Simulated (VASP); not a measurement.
## Band-edge properties of Cu2O

The runs below take Cu2O at its given cell and follow the band edges through several levels. The start is a cell from a database of measured crystal structures.

Calculated with VASP 6.6.1; PBEsol; plane waves and PAW (Cu, O), in the first sound run; inputs show where later runs differ.

The experiments to compare with:

For Cu2O, cuprite (literature value for bulk), “Importance of surface oxygen vacancies for ultrafast hot carrier relaxation and transport in Cu2O” (2021, arxiv:2103.03167) quotes earlier work: band gap (direct band gap, experimental column) 2.17 eV.

This is a report of a sequence of runs, with most program output left out.

The database entry behind the starting cell differs from later determinations by our own check (0.1 to 0.3 % short, probably kX units), so it need not match the best structure at ambient conditions.

## (1) Set-up

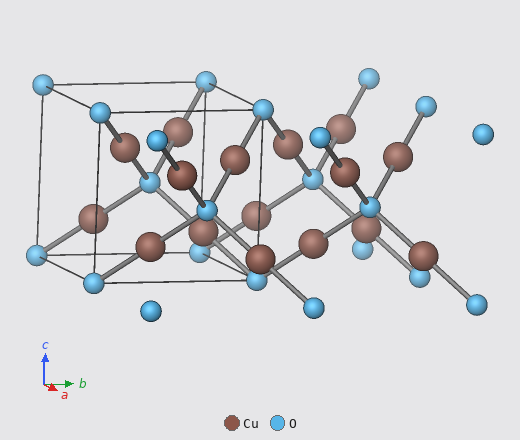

The cell as given, slightly off an axis (copper brown, oxygen blue). 2×2×1 cells are drawn. Bonds to atoms that aren't drawn are left out. Some periodic images of atoms are drawn too.

As a file:

```
Cu O
1.0
     4.26000    0.00000    0.00000
     0.00000    4.26000    0.00000
     0.00000    0.00000    4.26000
Cu O
4 2
Direct
  0.25000 0.25000 0.25000
  0.25000 0.75000 0.75000
  0.75000 0.75000 0.25000
  0.75000 0.25000 0.75000
  0.00000 0.00000 0.00000
  0.50000 0.50000 0.50000
```

## (2) Relaxation of the atoms

The cell is kept as given; the atoms are relaxed first, so that no residual force shifts the band edges.

File INCAR:

```
SYSTEM = Cu2O
PREC = Accurate
ENCUT = 520
EDIFF = 1E-06
NELM = 100
ISMEAR = 0
SIGMA = 0.02
LREAL = .FALSE.
ALGO = Normal
GGA = PS
NBANDS = 34
LORBIT = 11
LWAVE = .FALSE.
LCHARG = .FALSE.
KPAR = 4
IBRION = 2
NSW = 40
ISIF = 2
EDIFFG = -0.005
```

File POSCAR:

```
Cu2O
1.0
    4.2600000000      0.0000000000      0.0000000000
    0.0000000000      4.2600000000      0.0000000000
    0.0000000000      0.0000000000      4.2600000000
Cu O
4 2
Direct
    0.2500000000      0.2500000000      0.2500000000
    0.2500000000      0.7500000000      0.7500000000
    0.7500000000      0.7500000000      0.2500000000
    0.7500000000      0.2500000000      0.7500000000
    0.0000000000      0.0000000000      0.0000000000
    0.5000000000      0.5000000000      0.5000000000
```

File KPOINTS:

```
Automatic mesh
0
Gamma
6 6 6
0 0 0
```

Potentials, in the order of the species: Cu and O (PBE family, release 64).

On the command line:

```console
$ mpirun -np 4 vasp_std
```

It took 8.8 s on 4 MPI ranks of AMD EPYC 9R45, shared host; peak memory 0.68 GiB; 33 s of CPU time.

The gap is read at the computed k points alone, so it is an upper bound if they miss the band edges. The PAW data sets were made with PBE, which is usual practice but a small mismatch for other functionals. The run keeps the 48 symmetry operations of its start, so it cannot find a distortion of lower symmetry.

The forces vanish from the start, and no atom moves.

This step gave:

- SCF cycles: 15
- electrons: 56
- bands: 34
- irreducible k-points: 20
- symmetry operations: 48
- free energy (TOTEN): -29.93 eV
- Fermi energy: 4.692 eV
- pressure: -2.424 GPa
- metallic: no
- valence top at k: 0, 0, 0
- conduction bottom at k: 0, 0, 0
- least direct gap at k: 0, 0, 0
- gap on the k-mesh: 0.4911 eV
- least direct gap on the k-mesh: 0.4911 eV

## (3) Bands on a dense mesh

A dense even mesh and a path are solved together, since either alone can miss a band edge.

Changes to INCAR since step 2:

```diff
@@ -10,3 +10,3 @@
 GGA = PS
-NBANDS = 34
+NBANDS = 44
 LORBIT = 11
@@ -15,5 +15,2 @@
 KPAR = 4
-IBRION = 2
-NSW = 40
 ISIF = 2
-EDIFFG = -0.005
```

POSCAR is that of step 2.

File KPOINTS:

```
Automatic mesh
0
Gamma
10 10 10
0 0 0
```

File KPOINTS_OPT:

```
Line mode
24
Line-mode
Reciprocal
  0.00000000   0.00000000   0.00000000 GAMMA
  0.00000000   0.50000000   0.00000000 X

  0.00000000   0.50000000   0.00000000 X
  0.50000000   0.50000000   0.00000000 M

  0.50000000   0.50000000   0.00000000 M
  0.00000000   0.00000000   0.00000000 GAMMA

  0.00000000   0.00000000   0.00000000 GAMMA
  0.50000000   0.50000000   0.50000000 R

  0.50000000   0.50000000   0.50000000 R
  0.00000000   0.50000000   0.00000000 X

  0.50000000   0.50000000   0.00000000 M
  0.50000000   0.50000000   0.50000000 R
```

On the command line:

```console
$ mpirun -np 4 vasp_std
```

Wall time 62 s (4 MPI ranks); peak memory 1.4 GiB.

This step gave:

```yaml
scf_cycles: 14
bands: 44
irreducible_k_points: 56
fermi_energy: 4.753 eV
pressure: -2.330 GPa
least_gap_on_mesh_and_path: 0.4907 eV
least_direct_gap_on_mesh_and_path: 0.4910 eV
```

The electronic bands at the labelled points (eV, zero at the valence-band top; v1 is the highest filled band, c1 the lowest empty one):

```csv
point,v4,v3,v2,v1,c1,c2,c3,c4
Γ,-1.57,0.00,0.00,0.00,0.49,1.18,1.18,7.90
X,-1.19,-1.19,-0.40,-0.40,2.23,2.23,4.18,4.18
M,-1.20,-1.20,-0.66,-0.66,1.86,1.86,3.82,3.82
Γ,-1.57,0.00,0.00,0.00,0.49,1.18,1.18,7.90
R,-1.02,-0.57,-0.57,-0.57,2.40,2.40,2.40,4.85
X,-1.19,-1.19,-0.40,-0.40,2.23,2.23,4.18,4.18
jump to M,-1.20,-1.20,-0.66,-0.66,1.86,1.86,3.82,3.82
R,-1.02,-0.57,-0.57,-0.57,2.40,2.40,2.40,4.85
```

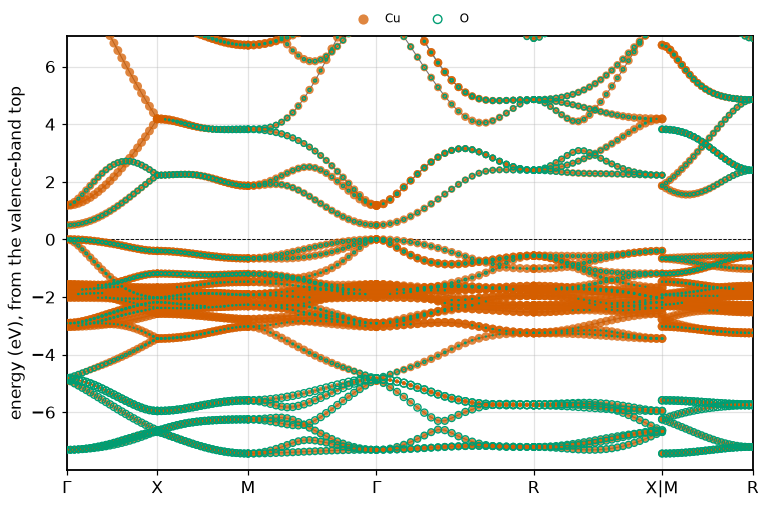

Electronic bands along the path; dots are coloured as in the legend, and their area grows with the weight.

The path shows a direct gap of 0.49 eV (valence top at Γ, conduction bottom at Γ).

## (4) Effective masses

Masses follow from the curvature at each edge; two step lengths test the parabola and the numerical noise.

File INCAR:

```
SYSTEM = Cu2O
PREC = Accurate
ENCUT = 520
EDIFF = 1E-08
NELM = 100
ISMEAR = 0
SIGMA = 0.02
LREAL = .FALSE.
ALGO = Normal
GGA = PS
NBANDS = 34
LORBIT = 11
LWAVE = .FALSE.
LCHARG = .FALSE.
KPAR = 4
```

POSCAR is that of step 3.

File KPOINTS:

```
Automatic mesh
0
Gamma
6 6 6
0 0 0
```

File KPOINTS_OPT:

```
points round the band edges
26
Reciprocal
  0.0000000000   0.0000000000   0.0000000000 1
  0.0000000000   0.0000000000   0.0000000000 1
 -0.0054240005   0.0000000000   0.0000000000 1
  0.0054240005   0.0000000000   0.0000000000 1
  0.0000000000  -0.0054240005   0.0000000000 1
  0.0000000000   0.0054240005   0.0000000000 1
  0.0000000000   0.0000000000  -0.0054240005 1
  0.0000000000   0.0000000000   0.0054240005 1
 -0.0203400017   0.0000000000   0.0000000000 1
  0.0203400017   0.0000000000   0.0000000000 1
  0.0000000000  -0.0203400017   0.0000000000 1
  0.0000000000   0.0203400017   0.0000000000 1
  0.0000000000   0.0000000000  -0.0203400017 1
  0.0000000000   0.0000000000   0.0203400017 1
 -0.0054240005   0.0000000000   0.0000000000 1
  0.0054240005   0.0000000000   0.0000000000 1
  0.0000000000  -0.0054240005   0.0000000000 1
  0.0000000000   0.0054240005   0.0000000000 1
  0.0000000000   0.0000000000  -0.0054240005 1
  0.0000000000   0.0000000000   0.0054240005 1
 -0.0203400017   0.0000000000   0.0000000000 1
  0.0203400017   0.0000000000   0.0000000000 1
  0.0000000000  -0.0203400017   0.0000000000 1
  0.0000000000   0.0203400017   0.0000000000 1
  0.0000000000   0.0000000000  -0.0203400017 1
  0.0000000000   0.0000000000   0.0203400017 1
```

On the command line:

```console
$ mpirun -np 4 vasp_std
```

Elapsed: 17 s, on 4 MPI ranks; peak memory 0.79 GiB.

Numbers from this step:

| Quantity | Value |
| --- | --- |
| SCF cycles | 17 |
| bands | 34 |
| irreducible k-points | 20 |
| Fermi energy | 4.692 eV |
| pressure | -2.389 GPa |

Central differences; holes have negative curvature. Effective masses along the Cartesian axes:

```csv
edge,band from the gap,direction,step (Å⁻¹),mass (electron masses)
VBM,-1,x,0.008,-3.282
VBM,-2,x,0.008,-3.282
VBM,-3,x,0.008,-0.1332
VBM,-1,y,0.008,-3.282
VBM,-2,y,0.008,-3.282
VBM,-3,y,0.008,-0.1332
VBM,-1,z,0.008,-3.282
VBM,-2,z,0.008,-3.282
VBM,-3,z,0.008,-0.1332
VBM,-1,x,0.03,-3.283
VBM,-2,x,0.03,-3.283
VBM,-3,x,0.03,-0.1362
VBM,-1,y,0.03,-3.283
VBM,-2,y,0.03,-3.283
VBM,-3,y,0.03,-0.1362
VBM,-1,z,0.03,-3.283
VBM,-2,z,0.03,-3.283
VBM,-3,z,0.03,-0.1362
CBM,1,x,0.008,0.9309
CBM,1,y,0.008,0.9309
CBM,1,z,0.008,0.9309
CBM,1,x,0.03,0.93
CBM,1,y,0.03,0.93
CBM,1,z,0.03,0.93
```

At -2.4 GPa the cell is away from the equilibrium volume of this level: left free, it would shrink.

## (5) Dielectric tensor, Born charges and zone-centre modes

Perturbation theory gives the screening, the Born charges and the zone-centre modes; it wants a tight threshold.

Changes to INCAR since step 4:

```diff
@@ -15 +15,3 @@
 KPAR = 4
+IBRION = 8
+LEPSILON = .TRUE.
```

POSCAR is that of step 4.

KPOINTS is that of step 4.

On the command line:

```console
$ mpirun -np 4 vasp_std
```

Run time: 3.1 min. Hardware: 4 MPI ranks; peak memory 1.9 GiB.

Energies printed during the response cycles are not total energies of the cell. With a direct gap this small, the dielectric response converges slowly with the mesh, so tensor and charges are uncertain; a mesh that holds the point of the least gap tends to give too large a tensor.

This step gave:

```
pressure of the cell           : -2.389 GPa
largest force of the cell      : 0 eV/Å
gap on the k-mesh              : 0.4910 eV
least direct gap on the k-mesh : 0.4910 eV
```

Electronic dielectric tensor with local fields:

```
9.97 0.00 0.00
0.00 9.97 0.00
0.00 0.00 9.97
```

Ionic part of the static dielectric tensor:

```
0.9643 0.0000 0.0000
0.0000 0.9643 0.0000
0.0000 0.0000 0.9643
```

Born effective charge (e), principal values of the symmetric part by kind of site:

```csv
atom,atoms with these values,low,middle,high,mean
Cu1,4,0.45,0.45,1.66,0.86
O5,2,-1.71,-1.71,-1.71,-1.71
```

In full for Cu1:

```
0.86 0.40 0.40
0.40 0.86 0.40
0.40 0.40 0.86
```

Infrared lines, with heights relative to the strongest:

```csv
position (cm⁻¹),lines merged,"squared mode dipole, relative"
71,3,0.0
83,2,0.0
148,3,2.4
351,1,0.0
516,3,0.0
634,3,100
```

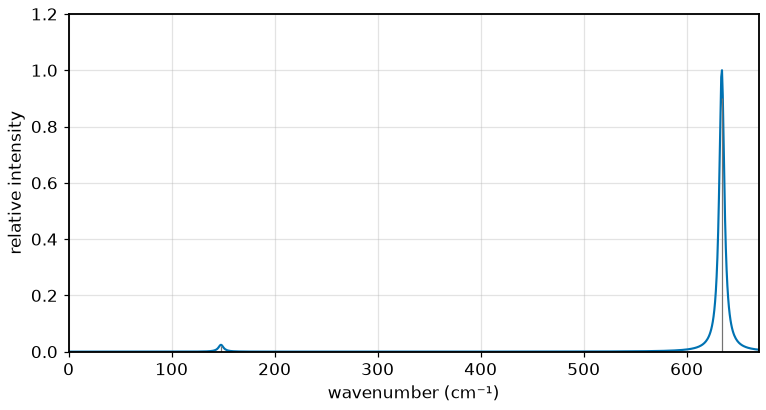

The infrared spectrum, broadened with Lorentzians of width 6 cm⁻¹; bars mark the lines.

Transverse limit, no LO-TO splitting. The modes at Γ (shares of kinetic energy by element, %):

```csv
mode,frequency (cm⁻¹),symmetry,IR,Cu %,O %
1,-0.6,acoustic,4.0e-7,89,11
2,-0.6,acoustic,4.0e-7,89,11
3,-0.6,acoustic,4.0e-7,89,11
4,71.3,T2u,3.0e-35,100,0
5,71.3,T2u,1.2e-34,100,0
6,71.3,T2u,9.7e-35,100,0
7,82.7,Eu,0,100,0
8,82.7,Eu,0,100,0
9,148.0,T1u,0.010,88,12
10,148.0,T1u,0.010,88,12
11,148.0,T1u,0.010,88,12
12,350.8,A2u,0,100,0
13,516.5,T2g,0,0,100
14,516.5,T2g,0,0,100
15,516.5,T2g,0,0,100
16,634.1,T1u,0.42,23,77
17,634.1,T1u,0.42,23,77
18,634.1,T1u,0.42,23,77
```

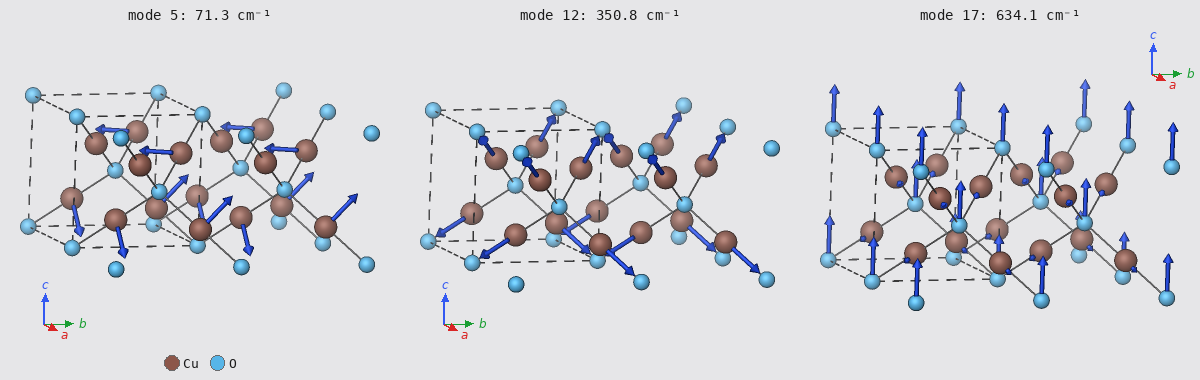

Displacement patterns of modes 5, 12 and 17 at Γ; arrows are exaggerated. Bonds to atoms that aren't drawn are left out. 2×2×1 cells are drawn. Some periodic images of atoms are drawn too.

## (6) Bands on the mesh of the strain series

The unstrained gap is taken on the mesh of the strained cells, so that mesh errors cancel.

File INCAR:

```
SYSTEM = Cu2O
PREC = Accurate
ENCUT = 520
EDIFF = 1E-06
NELM = 100
ISMEAR = 0
SIGMA = 0.02
LREAL = .FALSE.
ALGO = Normal
GGA = PS
NBANDS = 44
LORBIT = 11
LWAVE = .FALSE.
LCHARG = .FALSE.
KPAR = 4
ISIF = 2
```

POSCAR is that of step 5.

KPOINTS is that of step 5.

File KPOINTS_OPT:

```
Line mode
16
Line-mode
Reciprocal
  0.00000000   0.00000000   0.00000000 GAMMA
  0.00000000   0.50000000   0.00000000 X

  0.00000000   0.50000000   0.00000000 X
  0.50000000   0.50000000   0.00000000 M

  0.50000000   0.50000000   0.00000000 M
  0.00000000   0.00000000   0.00000000 GAMMA

  0.00000000   0.00000000   0.00000000 GAMMA
  0.50000000   0.50000000   0.50000000 R

  0.50000000   0.50000000   0.50000000 R
  0.00000000   0.50000000   0.00000000 X

  0.50000000   0.50000000   0.00000000 M
  0.50000000   0.50000000   0.50000000 R
```

On the command line:

```console
$ mpirun -np 4 vasp_std
```

Wall time 31 s (4 MPI ranks); peak memory 0.87 GiB.

Numbers from this step:

- SCF cycles: 14
- bands: 44
- Fermi energy: 4.771 eV
- pressure: -2.304 GPa

The electronic bands at the labelled points (eV, zero at the valence-band top; v1 is the highest filled band, c1 the lowest empty one):

```csv
point,v4,v3,v2,v1,c1,c2,c3,c4
Γ,-1.57,0.00,0.00,0.00,0.49,1.18,1.18,7.89
X,-1.19,-1.19,-0.40,-0.40,2.23,2.23,4.18,4.18
M,-1.20,-1.20,-0.66,-0.66,1.86,1.86,3.82,3.82
Γ,-1.57,0.00,0.00,0.00,0.49,1.18,1.18,7.89
R,-1.02,-0.57,-0.57,-0.57,2.40,2.40,2.40,4.85
X,-1.19,-1.19,-0.40,-0.40,2.23,2.23,4.18,4.18
jump to M,-1.20,-1.20,-0.66,-0.66,1.86,1.86,3.82,3.82
R,-1.02,-0.57,-0.57,-0.57,2.40,2.40,2.40,4.85
```

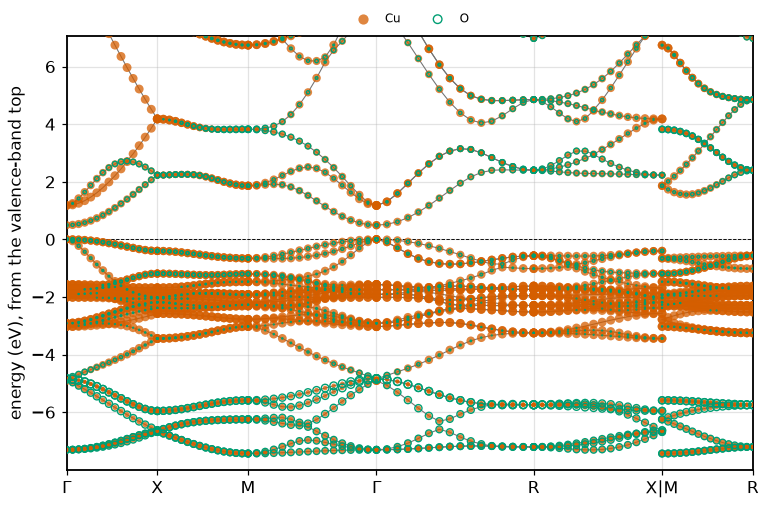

Electronic bands along the path; dots are coloured as in the legend, and their area grows with the weight.

The path shows a direct gap of 0.49 eV (valence top at Γ, conduction bottom at Γ).

## (7) Strained cell, atoms relaxed, strain hydrostatic -0.5 %

Strain can move atoms inside the cell where symmetry leaves them free, so a relaxation comes before the gap is read.

Changes to INCAR since step 6:

```diff
@@ -10,3 +10,3 @@
 GGA = PS
-NBANDS = 44
+NBANDS = 34
 LORBIT = 11
@@ -15,2 +15,5 @@
 KPAR = 4
+IBRION = 2
+NSW = 30
 ISIF = 2
+EDIFFG = -0.003
```

Changes to POSCAR since step 6:

```diff
@@ -2,5 +2,5 @@
 1.0
-    4.2600000000      0.0000000000      0.0000000000
-    0.0000000000      4.2600000000      0.0000000000
-    0.0000000000      0.0000000000      4.2600000000
+    4.2387000000      0.0000000000      0.0000000000
+    0.0000000000      4.2387000000      0.0000000000
+    0.0000000000      0.0000000000      4.2387000000
 Cu O
```

KPOINTS is that of step 6.

On the command line:

```console
$ mpirun -np 4 vasp_std
```

Wall time 8 s (4 MPI ranks); peak memory 0.69 GiB.

The forces vanish from the start, and no atom moves.

Numbers from this step:

```
SCF cycles                     : 15
bands                          : 34
free energy (TOTEN)            : -29.94 eV
Fermi energy                   : 4.892 eV
pressure                       : -0.5728 GPa
gap on the k-mesh              : 0.5259 eV
least direct gap on the k-mesh : 0.5259 eV
```

## (8) Bands of the strained cell, strain hydrostatic -0.5 %

The gap is read at the strained, relaxed geometry.

Changes to INCAR since step 7:

```diff
@@ -10,3 +10,3 @@
 GGA = PS
-NBANDS = 34
+NBANDS = 44
 LORBIT = 11
@@ -15,5 +15,2 @@
 KPAR = 4
-IBRION = 2
-NSW = 30
 ISIF = 2
-EDIFFG = -0.003
```

POSCAR is that of step 7.

KPOINTS is that of step 7.

KPOINTS_OPT is that of step 6.

On the command line:

```console
$ mpirun -np 4 vasp_std
```

Elapsed: 33 s, on 4 MPI ranks; peak memory 0.87 GiB.

Numbers from this step:

```
SCF cycles                        : 14
bands                             : 44
Fermi energy                      : 4.947 eV
pressure                          : -0.4519 GPa
least gap on mesh and path        : 0.5255 eV
least direct gap on mesh and path : 0.5259 eV
```

The electronic bands at the labelled points (eV, zero at the valence-band top; v1 is the highest filled band, c1 the lowest empty one):

```csv
point,v4,v3,v2,v1,c1,c2,c3,c4
Γ,-1.61,0.00,0.00,0.00,0.53,1.12,1.12,7.99
X,-1.22,-1.22,-0.41,-0.41,2.26,2.26,4.17,4.17
M,-1.23,-1.23,-0.68,-0.68,1.87,1.87,3.85,3.85
Γ,-1.61,0.00,0.00,0.00,0.53,1.12,1.12,7.99
R,-1.03,-0.58,-0.58,-0.58,2.38,2.38,2.38,4.90
X,-1.22,-1.22,-0.41,-0.41,2.26,2.26,4.17,4.17
jump to M,-1.23,-1.23,-0.68,-0.68,1.87,1.87,3.85,3.85
R,-1.03,-0.58,-0.58,-0.58,2.38,2.38,2.38,4.90
```

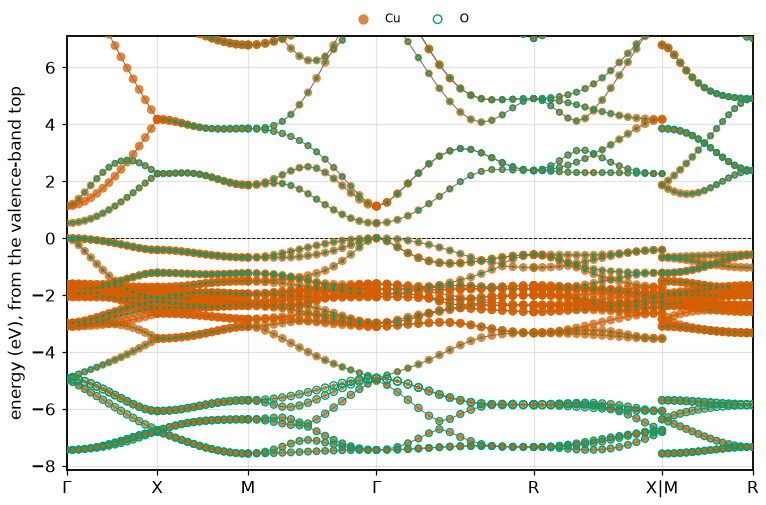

Electronic bands along the path; dots are coloured as in the legend, and their area grows with the weight.

For the least gap on mesh and path, step 6 gave 0.491 eV; this run, with strain hydrostatic -0.5 %, gives 0.525 eV.

## (9) Strained cell, atoms relaxed, strain hydrostatic 0.5 %

Changes to INCAR since step 8:

```diff
@@ -10,3 +10,3 @@
 GGA = PS
-NBANDS = 44
+NBANDS = 34
 LORBIT = 11
@@ -15,2 +15,5 @@
 KPAR = 4
+IBRION = 2
+NSW = 30
 ISIF = 2
+EDIFFG = -0.003
```

Changes to POSCAR since step 8:

```diff
@@ -2,5 +2,5 @@
 1.0
-    4.2387000000      0.0000000000      0.0000000000
-    0.0000000000      4.2387000000      0.0000000000
-    0.0000000000      0.0000000000      4.2387000000
+    4.2813000000      0.0000000000      0.0000000000
+    0.0000000000      4.2813000000      0.0000000000
+    0.0000000000      0.0000000000      4.2813000000
 Cu O
```

KPOINTS is that of step 8.

On the command line:

```console
$ mpirun -np 4 vasp_std
```

The job ended after 8.6 s (4 MPI ranks; peak memory 0.7 GiB; 32 s of CPU time).

The forces vanish from the start, and no atom moves.

## (10) Bands of the strained cell, strain hydrostatic 0.5 %

Changes to INCAR since step 9:

```diff
@@ -10,3 +10,3 @@
 GGA = PS
-NBANDS = 34
+NBANDS = 44
 LORBIT = 11
@@ -15,5 +15,2 @@
 KPAR = 4
-IBRION = 2
-NSW = 30
 ISIF = 2
-EDIFFG = -0.003
```

POSCAR is that of step 9.

KPOINTS is that of step 9.

KPOINTS_OPT is that of step 8.

On the command line:

```console
$ mpirun -np 4 vasp_std
```

It took 32 s on 4 MPI ranks; peak memory 0.88 GiB.

Electronic bands along the path, in eV, zero at the valence-band top; v1 is the highest filled band, c1 the lowest empty one:

```csv
point,v4,v3,v2,v1,c1,c2,c3,c4
Γ,-1.53,0.00,0.00,0.00,0.46,1.23,1.23,7.81
X,-1.16,-1.16,-0.39,-0.39,2.19,2.19,4.19,4.19
M,-1.18,-1.18,-0.65,-0.65,1.85,1.85,3.79,3.79
Γ,-1.53,0.00,0.00,0.00,0.46,1.23,1.23,7.81
R,-1.01,-0.56,-0.56,-0.56,2.42,2.42,2.42,4.80
X,-1.16,-1.16,-0.39,-0.39,2.19,2.19,4.19,4.19
jump to M,-1.18,-1.18,-0.65,-0.65,1.85,1.85,3.79,3.79
R,-1.01,-0.56,-0.56,-0.56,2.42,2.42,2.42,4.80
```

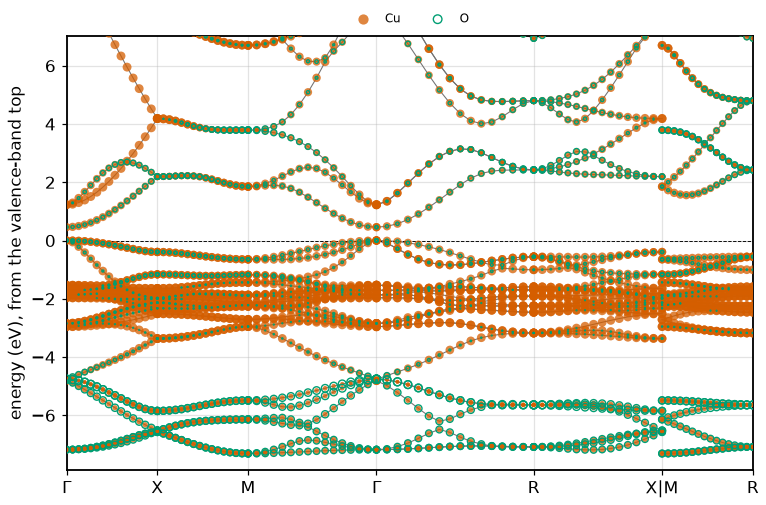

Electronic bands along the path; dots are coloured as in the legend, and their area grows with the weight.

Between step 6 and this run (strain hydrostatic 0.5 %) the value for the least gap on mesh and path moves from 0.491 eV to 0.457 eV.

## Going back: LASPH was left off and too coarse a k mesh for the dielectric tensor

The input of the phonon run in step 5 doesn't set LASPH, which is off by default. Inside the PAW spheres, exchange and correlation then miss part of what the density's non-spherical shape contributes. That usually matters most for d and f shells, such as those of Cu, and VASP doesn't warn of it.

The dielectric tensor of the same run comes from a 6×6×6 mesh. It converges far more slowly with the k mesh than the energy does, because the transitions with the least energy weigh most and often lie in a small part of the zone. VASP doesn't warn of that, so only denser meshes can show it.

The rerun turns LASPH on and has a denser mesh (without the modes, to save time). Changes to INCAR:

```diff
-IBRION = 8
+LASPH = .TRUE.
```

KPOINTS:

```
Automatic mesh
0
Gamma
18 18 18
0 0 0
```

VASP rounds the bands to 36 for these ranks. The runs side by side:

| run | LASPH | k mesh | ε∞ xx | Born charge xx of the first O (e) | wall time |
| --- | --- | --- | --- | --- | --- |
| first run | off | 6×6×6 | 9.969 | -1.711 | 3.1 min |
| the same again | off | 6×6×6 | 9.969 | -1.711 | 87 s |
| test | on | 9×9×9 | 9.402 | -1.661 | 1.8 min |
| test | on | 12×12×12 | 9.286 | -1.652 | 3.6 min |
| rerun | on | 18×18×18 | 9.247 | -1.650 | 8.7 min |

The last two rows agree within 0.039 in ε∞ and 0.003 e, so these results are converged in these settings to about that. The first run was on 4 MPI ranks of AMD EPYC 9R45 (Zen 5), shared host. The new runs used another build of VASP 6.6.1, on 16 MPI ranks of AMD EPYC (Zen 4) in a virtual machine, shared host.

ε∞ xx goes from 9.969 to 9.247 (-7.2 %) and the Born charge xx of the first O goes from -1.711 to -1.650 e (-3.6 %). The new values replace the first ones. The other numbers above are still those of the first settings.

(Continued in part 2 of 2.)

[Lines on the potential files, build, host, timing and source positions are cut from VASP's logs without a mark.]

[Logs are printed without paths, hosts, clocks, repeated set-up lines and the standing remarks that a program may print on its own settings, such as how far it seeks lower states.]

[Hosts, paths, dates, database ids (printed as entryN), source tags and the programs' standing remarks are cut or masked in the printed files.]

[In band tables of VASP the shares of atoms and orbitals are scaled to a sum of 1 inside the atoms' spheres.]
